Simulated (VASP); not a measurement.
# VSe2: the relaxed cell at several levels, part 2 of 4

Aim: relax VSe2 at several levels and hold each cell against experiment. LASPH is on for some levels and off for others; the table marks which. The start is a cell from a database of measured crystal structures.

VASP 6.6.1, plane waves and PAW; the level of theory is named at each step.

Still holding for the runs below: The k-mesh is coarse for a metal.

So far. Step 2 (Relaxation with LDA): It ends with forces under 0.001 eV/Å and a pressure of 0.00 GPa. The volume lies -8.5 % from that of the database's start, which holds the thermal and zero-point expansion of its experiment. LDA is known to overbind. The conventional cell has a = 3.257 and c = 5.957 Å. The moments are lost on the way, which shrinks a magnet's cell; a magnetic solution may have been missed.

The database entry behind the starting cell differs from later determinations by our own check (c about 0.5 % long), so it need not match the best structure at ambient conditions.

## 3. Relaxation with PBEsol

This step: PBEsol, spin-polarised from a ferromagnetic start (one magnetic atom a cell); plane waves and PAW (V_sv, Se) (VASP 6.6.1).

PBEsol restores the gradient expansion of exchange and is tuned for the cells of solids.

Contents of INCAR:

```
SYSTEM = VSe2
PREC = Accurate
ENCUT = 520
EDIFF = 1E-06
NELM = 100
ISMEAR = -1
SIGMA = 0.05
LREAL = .FALSE.
ALGO = Normal
GGA = PS
NBANDS = 20
ISPIN = 2
MAGMOM = 2 0 0
LMAXMIX = 4
LORBIT = 11
LWAVE = .FALSE.
LCHARG = .FALSE.
KPAR = 4
IBRION = 2
NSW = 60
ISIF = 3
EDIFFG = -0.01
```

Contents of POSCAR:

```
VSe2
1.0
    3.3550000000      0.0000000000      0.0000000000
   -1.6775000000      2.9055152297      0.0000000000
    0.0000000000      0.0000000000      6.1340000000
V Se
1 2
Direct
    0.0000000000      0.0000000000      0.0000000000
    0.3333333333      0.6666666667      0.2500000000
    0.6666666667      0.3333333333      0.7500000000
```

Contents of KPOINTS:

```
Automatic mesh
0
Gamma
9 9 5
0 0 0
```

Potentials, in the order of the species: V_sv and Se (PBE family, release 64).

Started as:

```console
$ mpirun -np 4 vasp_std
```

What it wrote:

```text
[banner, memory and clock lines left out]
running    4 mpi-ranks, on    1 nodes
 distrk:  each k-point on    1 cores,    4 groups
 distr:  one band on    1 cores,    1 groups

 POSCAR found type information on POSCAR V Se
 POSCAR found :  2 types and       3 ions
 [... a notice as in an earlier step ...]

 LDA part: xc-table for (Slater+PW92), standard interpolation
 POSCAR, INCAR and KPOINTS ok, starting setup
 FFT: planning ... GRIDC
 FFT: planning ... GRID_SOFT
 FFT: planning ... GRID
 WAVECAR not read
 entering main loop
       N       E                     dE             d eps       ncg     rms          rms(c)
DAV:   1     0.194664894732E+03    0.19466E+03   -0.11991E+04  4048   0.117E+03
DAV:   2    -0.107117660636E+02   -0.20538E+03   -0.19920E+03  4284   0.322E+02
DAV:   3    -0.218737444313E+02   -0.11162E+02   -0.10963E+02  4728   0.724E+01
[... 11 lines left out ...]
DAV:  15    -0.194853205268E+02   -0.50972E-04   -0.19355E-04  4608   0.604E-02    0.340E-02
DAV:  16    -0.194853365661E+02   -0.16039E-04   -0.16345E-04  4688   0.512E-02    0.901E-03
DAV:  17    -0.194853373781E+02   -0.81199E-06   -0.70228E-06  4572   0.163E-02
   1 F= -.19485337E+02 E0= -.19478425E+02  d E =-.194853E+02  mag=     0.5943
 curvature:   0.00 expect dE= 0.000E+00 dE for cont linesearch  0.000E+00
 trial: gam= 0.00000 g(F)=  0.264E-02 g(S)=  0.316E-01 ort = 0.000E+00 (trialstep = 0.100E+01)
 search vector abs. value=  0.343E-01
 bond charge predicted
       N       E                     dE             d eps       ncg     rms          rms(c)
DAV:   1    -0.197487969217E+02   -0.26346E+00   -0.54957E+00  4060   0.260E+01    0.514E+00
DAV:   2    -0.198907251766E+02   -0.14193E+00   -0.47846E+00  4160   0.159E+01    0.564E+00
DAV:   3    -0.195380047272E+02    0.35272E+00   -0.33834E+00  4328   0.111E+01    0.163E+00
[... 5 lines left out ...]
DAV:   9    -0.195084380513E+02   -0.32747E-04   -0.11282E-04  4488   0.450E-02    0.229E-02
DAV:  10    -0.195084492861E+02   -0.11235E-04   -0.25653E-05  4676   0.229E-02    0.186E-02
DAV:  11    -0.195084732021E+02   -0.23916E-04   -0.15565E-04  4636   0.526E-02    0.154E-02
DAV:  12    -0.195084848993E+02   -0.11697E-04   -0.11310E-04  4668   0.436E-02    0.845E-03
DAV:  13    -0.195084894114E+02   -0.45121E-05   -0.86722E-05  4608   0.377E-02    0.323E-03
DAV:  14    -0.195084905574E+02   -0.11460E-05   -0.18917E-05  4624   0.175E-02    0.211E-03
DAV:  15    -0.195084907099E+02   -0.15245E-06   -0.27124E-06  2320   0.657E-03
   2 F= -.19508491E+02 E0= -.19498919E+02  d E =-.231533E-01  mag=     0.3443
[... from here on, the cycles between the ionic steps are left out ...]
   3 F= -.19511480E+02 E0= -.19500902E+02  d E =-.261426E-01  mag=     0.0023
   4 F= -.19511663E+02 E0= -.19501047E+02  d E =-.263260E-01  mag=     0.0023
   5 F= -.19511860E+02 E0= -.19500812E+02  d E =-.196157E-03  mag=     0.0034
   6 F= -.19514767E+02 E0= -.19503932E+02  d E =-.310362E-02  mag=     0.0042
   7 F= -.19514766E+02 E0= -.19503936E+02  d E =-.310283E-02  mag=     0.0046
   8 F= -.19514866E+02 E0= -.19504055E+02  d E =-.994514E-04  mag=     0.0052
   9 F= -.19515092E+02 E0= -.19504341E+02  d E =-.326013E-03  mag=     0.0059
  10 F= -.19515216E+02 E0= -.19504577E+02  d E =-.449418E-03  mag=     0.0059
  11 F= -.19515226E+02 E0= -.19504556E+02  d E =-.459888E-03  mag=     0.0061
  12 F= -.19515282E+02 E0= -.19504611E+02  d E =-.556409E-04  mag=     0.0063
  13 F= -.19515381E+02 E0= -.19504709E+02  d E =-.154638E-03  mag=     0.0067
  14 F= -.19515392E+02 E0= -.19504719E+02  d E =-.166273E-03  mag=     0.0069
  15 F= -.19515433E+02 E0= -.19504771E+02  d E =-.401828E-04  mag=     0.0072
 trial-energy change:   -0.000040  1 .order   -0.000039   -0.000045   -0.000034
 step:   1.1758(harm=  1.1758)  dis= 0.00136  next Energy=   -19.515482 (dE=-0.898E-04)
 bond charge predicted
       N       E                     dE             d eps       ncg     rms          rms(c)
DAV:   1    -0.195167102288E+02   -0.12774E-02   -0.37029E-02  4144   0.196E+00    0.293E-01
DAV:   2    -0.195181145483E+02   -0.14043E-02   -0.32570E-02  4536   0.116E+00    0.463E-01
DAV:   3    -0.195155860069E+02    0.25285E-02   -0.16521E-02  4416   0.819E-01    0.780E-02
DAV:   4    -0.195154875638E+02    0.98443E-04   -0.45694E-04  4272   0.143E-01    0.169E-02
DAV:   5    -0.195154852503E+02    0.23135E-05   -0.16777E-05  4600   0.314E-02    0.690E-03
DAV:   6    -0.195154847536E+02    0.49669E-06   -0.15014E-06  2648   0.942E-03
  16 F= -.19515485E+02 E0= -.19504857E+02  d E =-.923823E-04  mag=     0.0074
 curvature:  -1.67 expect dE=-0.308E-05 dE for cont linesearch -0.533E-07
 trial: gam=-0.02600 g(F)=  0.268E-07 g(S)=  0.182E-05 ort = 0.372E-05 (trialstep = 0.471E+00)
 search vector abs. value=  0.194E-05
 reached required accuracy - stopping structural energy minimisation
```

Wall time 2.3 min (4 MPI ranks of Intel Xeon 6975P-C (Granite Rapids), shared host); peak memory 1.2 GiB; 9.1 min of CPU time.

Parts of OUTCAR (step 3):

```text
The static configuration has the point symmetry D_3d.

 Found     50 irreducible k-points:

   NELECT =      25.0000    total number of electrons

 E-fermi :   5.8499

 spin component 1
 k-point     1 :       0.0000    0.0000    0.0000
  band No.  band energies     occupation
    ...
      9       3.5549      1.00000
     10       5.3480      0.99996
     11       5.4865      0.99930
     12       5.7656      0.84369
     13       5.7656      0.84369
     14       6.9354      0.00000
     15       6.9354      0.00000
     16       9.1932      0.00000
     17       9.1932      0.00000
     18      12.2161      0.00000
    ...

 k-point     2 :       0.1111    0.0000    0.0000
  band No.  band energies     occupation
    ...
      9       3.5962      1.00000
     10       4.9157      1.00000
     11       5.4230      0.99980
     12       5.4466      0.99969
     13       5.5765      0.99580
     14       6.6248      0.00000
     15       7.0746      0.00000
     16       8.6371      0.00000
     17       9.0988      0.00000
     18      12.8381      0.00000
    ...

 k-point     3 :       0.2222   -0.0000    0.0000
  band No.  band energies     occupation
    ...
      9       3.0776      1.00000
     10       3.6322      1.00000
     11       4.9401      1.00000
     12       4.9433      1.00000
     13       5.4155      0.99983
     14       6.6149      0.00000
     15       7.0366      0.00000
     16       8.5692      0.00000
     17       9.0714      0.00000
     18      13.3946      0.00000
    ...

 k-point     4 :       0.3333    0.0000    0.0000
  band No.  band energies     occupation
    ...
      9       1.6671      1.00000
     10       3.5067      1.00000
     11       3.8600      1.00000
     12       4.7370      1.00000
     13       5.2821      0.99999
     14       6.8447      0.00000
     15       6.9089      0.00000
     16       8.9103      0.00000
     17       9.1678      0.00000
     18      12.6873      0.00000
    ...

  Total       -0.0062056     -0.0062056     -0.0060053     -0.0000000      0.0000000      0.0000000
  in kB       -0.1739720     -0.1739720     -0.1683572     -0.0000000      0.0000000      0.0000000
  external PRESSURE =      -0.1721004 kB  Pullay stress =       0.0000000 kB

  energy-cutoff  :      520.00
  volume of cell :       57.15
      direct lattice vectors                 reciprocal lattice vectors
     3.277130224  0.000000000  0.000000000     0.305145030  0.176175565  0.000000000
    -1.638565112  2.838078026  0.000000000    -0.000000000  0.352351130  0.000000000
    -0.000000000 -0.000000000  6.144601143     0.000000000 -0.000000000  0.162744493

 POSITION                                       TOTAL-FORCE (eV/Angst)
 -----------------------------------------------------------------------------------
     -0.00000      0.00000      0.00000        -0.000000      0.000000      0.000000
     -0.00000      1.89205      1.57178         0.000000      0.000000     -0.000527
      1.63857      0.94603      4.57282        -0.000000     -0.000000      0.000527
 -----------------------------------------------------------------------------------
    total drift:                               -0.000000      0.000000     -0.000000

  FREE ENERGIE OF THE ION-ELECTRON SYSTEM (eV)
  ---------------------------------------------------
  free  energy   TOTEN  =       -19.5154847536 eV

  energy  without entropy=      -19.4942294801  energy(sigma->0) =      -19.50485712

 total charge
# of ion       s       p       d       tot
------------------------------------------
    1        2.246   6.229   3.086  11.560
    2        1.483   2.311   0.058   3.853
    3        1.483   2.311   0.058   3.853
--------------------------------------------------
tot          5.213  10.852   3.201  19.266

 magnetization (x)
# of ion       s       p       d       tot
------------------------------------------
    1        0.000   0.000   0.007   0.007
    2        0.000  -0.000   0.000  -0.000
    3        0.000  -0.000   0.000  -0.000
--------------------------------------------------
tot          0.000  -0.000   0.007   0.007

[... 8 parts as in an earlier step ...]

[... 9 further parts left out ...]
```

The bonds form layers, held to each other by dispersion, which PBEsol lacks, so the spacing between them is unreliable. LASPH is off, so gradient terms of the non-spherical density inside the spheres are left out; for open d or f shells this can shift gaps and moments. The PAW data sets were made with PBE, which is usual practice but a small mismatch for other functionals.

The steps of the relaxation:

```tsv
step	energy less that of the first step (eV)	largest force (eV/Å)	pressure (GPa)	volume (Å³)
1	0.0000	0.1653	-1.46	59.79
2	-0.0232	0.2124	0.11	58.22
3	-0.0261	0.2303	1.14	57.32
4	-0.0263	0.2246	0.87	57.51
5	-0.0265	0.1693	-0.94	57.94
6	-0.0294	0.0218	-0.08	57.72
7	-0.0294	0.0256	-0.07	57.72
8	-0.0295	0.0240	0.00	57.66
9	-0.0298	0.0212	0.07	57.48
10	-0.0299	0.0147	0.27	57.11
11	-0.0299	0.0171	0.21	57.22
12	-0.0299	0.0100	0.16	57.21
13	-0.0300	0.0109	0.01	57.21
14	-0.0301	0.0211	-0.05	57.21
15	-0.0301	0.0160	-0.03	57.19
16	-0.0301	0.0005	-0.02	57.15
```

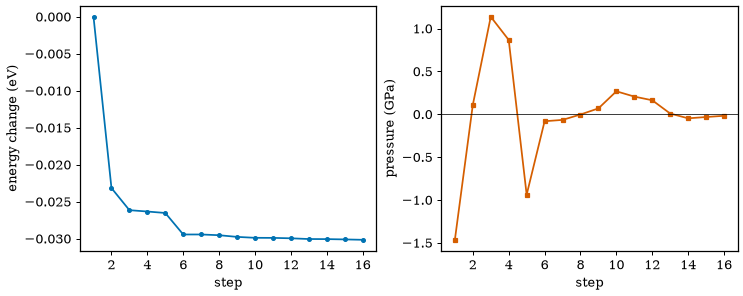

Energy and pressure along the relaxation.

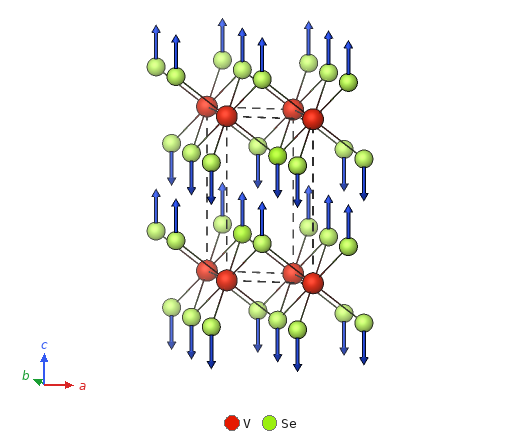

Displacements in the relaxation, exaggerated, measured against the changing cell; the longest in the cell stands for 0.04 Å. Some periodic images of atoms are drawn too.

```tsv
conventional cell, symmetrised	before	after	change
a (Å)	3.355	3.277	-2.3 %
b (Å)	3.355	3.277	-2.3 %
c (Å)	6.134	6.145	+0.2 %
volume (Å³/atom)	19.93	19.05	-4.4 %
```

The atoms that moved most (Å, as changes of fractional coordinates times the final cell):

```tsv
atom	dx	dy	dz	length
Se3	0.000	0.000	-0.036	0.036
Se2	0.000	0.000	0.036	0.036
```

Final coordinates:

```cif
data_structure
_symmetry_space_group_name_H-M 'P 1'
_symmetry_Int_Tables_number 1
_cell_length_a 3.2771
_cell_length_b 3.2771
_cell_length_c 6.1446
_cell_angle_alpha 90.000
_cell_angle_beta 90.000
_cell_angle_gamma 120.000
_cell_volume 57.15
loop_
_atom_site_label
_atom_site_type_symbol
_atom_site_fract_x
_atom_site_fract_y
_atom_site_fract_z
_atom_site_occupancy
V1 V 0.00000 0.00000 0.00000 1
Se2 Se 0.33333 0.66667 0.25580 1
Se3 Se 0.66667 0.33333 0.74420 1
```

Numbers from this step:

* free energy (TOTEN): -19.52 eV
* energy at zero smearing: -19.50 eV
* Fermi energy: 5.850 eV
* pressure: -0.01721 GPa
* moment of the cell, from the last line of the log: 0.0074 μB
* SCF cycles over all ionic steps: 129

It ends at 19.05 Å³/atom, -4.4 % from the start, with -0.02 GPa left. The conventional cell has a = 3.277 and c = 6.145 Å. The moments are lost on the way, which shrinks a magnet's cell; a magnetic solution may have been missed.

## 4. Relaxation with r2SCAN

This step: r2SCAN, spin-polarised from a ferromagnetic start (one magnetic atom a cell); plane waves and PAW (V_sv, Se) (VASP 6.6.1).

r2SCAN adds the kinetic-energy density, costs more than a GGA and is run with LASPH.

INCAR, as its differences from that of step 3:

```diff
@@ -9,3 +9,4 @@
 ALGO = Normal
-GGA = PS
+METAGGA = R2SCAN
+LASPH = .TRUE.
 NBANDS = 20
```

POSCAR is that of step 3.

KPOINTS is that of step 3.

Started as:

```console
$ mpirun -np 4 vasp_std
```

What it wrote:

```text
[banner, memory and clock lines left out]
running    4 mpi-ranks, on    1 nodes
[...]
[... a notice as in an earlier step ...]

 LDA part: xc-table for (None), standard interpolation
 POSCAR, INCAR and KPOINTS ok, starting setup
[...]
entering main loop
       N       E                     dE             d eps       ncg     rms          rms(c)
DAV:   1     0.172831571947E+03    0.17283E+03   -0.12303E+04  4048   0.120E+03
DAV:   2    -0.411660216610E+02   -0.21400E+03   -0.20767E+03  4284   0.334E+02
DAV:   3    -0.528524374017E+02   -0.11686E+02   -0.11490E+02  4696   0.756E+01
DAV:   4    -0.530013335252E+02   -0.14890E+00   -0.14874E+00  4572   0.875E+00
[...]
DAV:  17    -0.452357089259E+02   -0.32359E-05   -0.11332E-05  4024   0.228E-02    0.855E-03
DAV:  18    -0.452357100957E+02   -0.11698E-05   -0.45996E-06  2472   0.110E-02    0.439E-03
DAV:  19    -0.452357100457E+02    0.49983E-07   -0.21146E-06  2292   0.773E-03
   1 F= -.45235710E+02 E0= -.45230030E+02  d E =-.452357E+02  mag=     1.0433
[... from here on, the cycles between the ionic steps are left out ...]
   2 F= -.45247594E+02 E0= -.45240406E+02  d E =-.118835E-01  mag=     1.0769
   3 F= -.45266711E+02 E0= -.45260197E+02  d E =-.310007E-01  mag=     1.0653
   4 F= -.45273070E+02 E0= -.45266664E+02  d E =-.635881E-02  mag=     1.0594
   5 F= -.45274386E+02 E0= -.45268045E+02  d E =-.767514E-02  mag=     1.0569
   6 F= -.45275266E+02 E0= -.45268987E+02  d E =-.880461E-03  mag=     1.0566
   7 F= -.45276495E+02 E0= -.45270472E+02  d E =-.210864E-02  mag=     1.0558
   8 F= -.45276853E+02 E0= -.45270830E+02  d E =-.358692E-03  mag=     1.0559
   9 F= -.45277762E+02 E0= -.45271720E+02  d E =-.126744E-02  mag=     1.0565
  10 F= -.45278871E+02 E0= -.45272784E+02  d E =-.237687E-02  mag=     1.0576
  11 F= -.45278487E+02 E0= -.45272326E+02  d E =-.199236E-02  mag=     1.0603
  12 F= -.45279135E+02 E0= -.45273039E+02  d E =-.264045E-02  mag=     1.0583
  13 F= -.45279137E+02 E0= -.45273029E+02  d E =-.264232E-02  mag=     1.0584
  14 F= -.45279275E+02 E0= -.45273201E+02  d E =-.137725E-03  mag=     1.0583
  15 F= -.45279482E+02 E0= -.45273512E+02  d E =-.345356E-03  mag=     1.0577
[...]
reached required accuracy - stopping structural energy minimisation
```

Elapsed: 11 min, on 4 MPI ranks; peak memory 1.2 GiB; 44 min of CPU time.

OUTCAR, selected parts (step 4):

```text
  Total        0.0259875      0.0259875     -0.0210836      0.0000000      0.0000000      0.0000000
  in kB        0.6452081      0.6452081     -0.5234557      0.0000000      0.0000000      0.0000000
  external PRESSURE =       0.2556535 kB  Pullay stress =       0.0000000 kB

 POSITION                                       TOTAL-FORCE (eV/Angst)
 -----------------------------------------------------------------------------------
      0.00000     -0.00000      0.00000         0.000000     -0.000000      0.000000
     -0.00000      1.97643      1.53091        -0.000000      0.000000     -0.008245
      1.71164      0.98822      4.82764         0.000000     -0.000000      0.008245
 -----------------------------------------------------------------------------------
    total drift:                               -0.000000     -0.000000     -0.000000

  FREE ENERGIE OF THE ION-ELECTRON SYSTEM (eV)
  ---------------------------------------------------
  free  energy   TOTEN  =       -45.2794822051 eV

  energy  without entropy=      -45.2675413672  energy(sigma->0) =      -45.27351179

 magnetization (x)
# of ion       s       p       d       tot
------------------------------------------
    1        0.023   0.010   1.299   1.331
    2       -0.002  -0.155   0.007  -0.150
    3       -0.002  -0.155   0.007  -0.150
--------------------------------------------------
tot          0.019  -0.301   1.313   1.031

[... 2 parts as in an earlier step ...]

[... 2 further parts left out ...]
[key lines of the parts left out:]
E-fermi :   4.4323
```

The cell holds one magnetic atom, so no antiferromagnetic order fits into it. The bonds form layers, held to each other by dispersion, which r2SCAN holds only at short range, so the spacing between them may come out too wide.

Step by step:

```tsv
step	energy less that of the first step (eV)	largest force (eV/Å)	pressure (GPa)	volume (Å³)
1	0.0000	0.1806	4.01	59.79
2	-0.0119	0.5722	-2.71	64.22
3	-0.0310	0.2612	0.01	62.22
4	-0.0374	0.1468	0.02	62.64
5	-0.0387	0.0665	0.00	62.93
6	-0.0396	0.0382	0.17	62.95
7	-0.0408	0.0421	0.66	63.03
8	-0.0411	0.0351	0.60	63.11
9	-0.0421	0.0157	0.43	63.36
10	-0.0432	0.0237	0.12	63.86
11	-0.0428	0.1032	-0.49	64.85
12	-0.0434	0.0516	-0.10	64.22
13	-0.0434	0.0530	-0.12	64.25
14	-0.0436	0.0426	-0.09	64.32
15	-0.0438	0.0082	0.03	64.53
```

```tsv
conventional cell, symmetrised	before	after	change
a (Å)	3.355	3.423	+2.0 %
b (Å)	3.355	3.423	+2.0 %
c (Å)	6.134	6.359	+3.7 %
volume (Å³/atom)	19.93	21.51	+7.9 %
```

The atoms that moved most (Å, as changes of fractional coordinates times the final cell):

```tsv
atom	dx	dy	dz	length
Se3	0.000	0.000	0.059	0.059
Se2	0.000	0.000	-0.059	0.059
```

The relaxed structure:

```cif
data_structure
_symmetry_space_group_name_H-M 'P 1'
_symmetry_Int_Tables_number 1
_cell_length_a 3.4233
_cell_length_b 3.4233
_cell_length_c 6.3586
_cell_angle_alpha 90.000
_cell_angle_beta 90.000
_cell_angle_gamma 120.000
_cell_volume 64.53
loop_
_atom_site_label
_atom_site_type_symbol
_atom_site_fract_x
_atom_site_fract_y
_atom_site_fract_z
_atom_site_occupancy
V1 V 0.00000 0.00000 0.00000 1
Se2 Se 0.33333 0.66667 0.24076 1
Se3 Se 0.66667 0.33333 0.75924 1
```

Spin moment in the PAW sphere by atom:

```tsv
atom	spin moment in the PAW sphere (μB)
V1	1.33
Se2	-0.15
Se3	-0.15
```

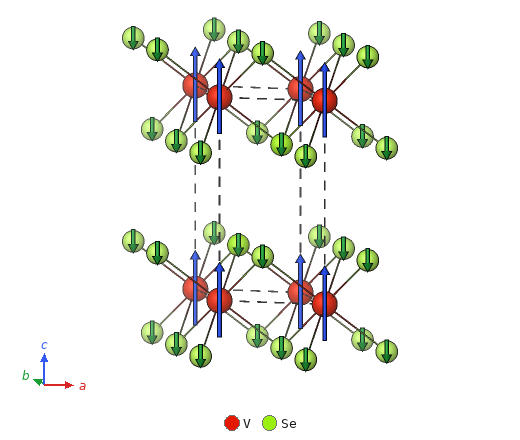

Spin moment in the PAW sphere as arrows, the longest 1.33 μB. Up and down stand for the sign. Arrows give size and sign along the axis of quantisation, drawn up and down the page. Each arrow also spans its atom, so small moments look longer than they are. The two directions have two colours. Some periodic images of atoms are drawn too.

It ends at 21.51 Å³/atom, +7.9 % from the start, with 0.03 GPa left. The conventional cell has a = 3.423 and c = 6.359 Å. The largest moment is 1.33 μB.

## A fault in the set-up: LASPH was left off

The input of the cell relaxation in step 3 doesn't set LASPH, which is off by default. Inside the PAW spheres, exchange and correlation then miss part of what the density's non-spherical shape contributes. That usually matters most for d and f shells, such as those of V, and VASP doesn't warn of it.

The rerun turns LASPH on. Its thresholds are tighter too, and the first input is also run with tightened thresholds, to tell their effect from the setting's. Changes to INCAR:

```diff
-EDIFF = 1E-06
+EDIFF = 1E-08
-NELM = 100
+NELM = 300
-NSW = 60
+NSW = 200
-EDIFFG = -0.01
+EDIFFG = -0.0035
+LASPH = .TRUE.
```

Started by `mpirun -np 4 vasp_std`, it ends with:

```text
DAV:   5    -0.195192479233E+02    0.58109E-07   -0.71091E-07  4572   0.642E-03    0.153E-03
DAV:   6    -0.195192479068E+02    0.16505E-07   -0.62439E-08  4548   0.191E-03    0.599E-04
DAV:   7    -0.195192479097E+02   -0.28867E-08   -0.70224E-09  2352   0.588E-04
  20 F= -.19519248E+02 E0= -.19509243E+02  d E =-.302549E-04  mag=     0.2141
 curvature:  -1.72 expect dE=-0.355E-05 dE for cont linesearch -0.425E-09
 trial: gam= 0.07174 g(F)=  0.188E-06 g(S)=  0.187E-05 ort = 0.168E-06 (trialstep = 0.407E+00)
 search vector abs. value=  0.267E-05
 reached required accuracy - stopping structural energy minimisation
```

The runs of the test:

| run | LASPH | volume (Å³/atom) | lattice constant a (Å) | lattice constant c (Å) | moment of the cell (μB) | wall time |
| --- | --- | --- | --- | --- | --- | --- |
| first run | off | 19.050 | 3.277 | 6.145 | 0.007 | 2.3 min |
| tighter thresholds | off | 19.039 | 3.277 | 6.142 | 0.001 | 6.8 min |
| rerun | on | 19.092 | 3.278 | 6.156 | 0.214 | 6.3 min |

The first run was on 4 MPI ranks of Intel Xeon 6975P-C (Granite Rapids), shared host. The new runs used another build of VASP 6.6.1, on 4 MPI ranks of AMD EPYC (Zen 3) in a virtual machine, shared host.

Other runs of this study shared this setting, and were rerun too:

| run | quantity | first | rerun | wall time, on various hosts |
| --- | --- | --- | --- | --- |
| LDA cell relaxation | lattice constant a (Å) | 3.257 | 3.257 | 1.9 min (4 ranks) → 4.3 min (4 ranks) |
|  | lattice constant c (Å) | 5.957 | 5.957 |  |

The moment of the cell goes from 0.007 to 0.214 μB. These values supersede the first ones. Other numbers and conclusions above still rest on the first settings, and may be off too.

[end of part 2 of 4]

[Lines on the potential files, build, host, timing and source positions are cut from VASP's logs without a mark.]

[Logs are printed without paths, hosts, clocks, repeated set-up lines and the standing remarks that a program may print on its own settings, such as how far it seeks lower states.]

[Hosts, paths, dates, database ids (printed as entryN), source tags and the programs' standing remarks are cut or masked in the printed files.]

[In band tables of VASP the shares of atoms and orbitals are scaled to a sum of 1 inside the atoms' spheres.]
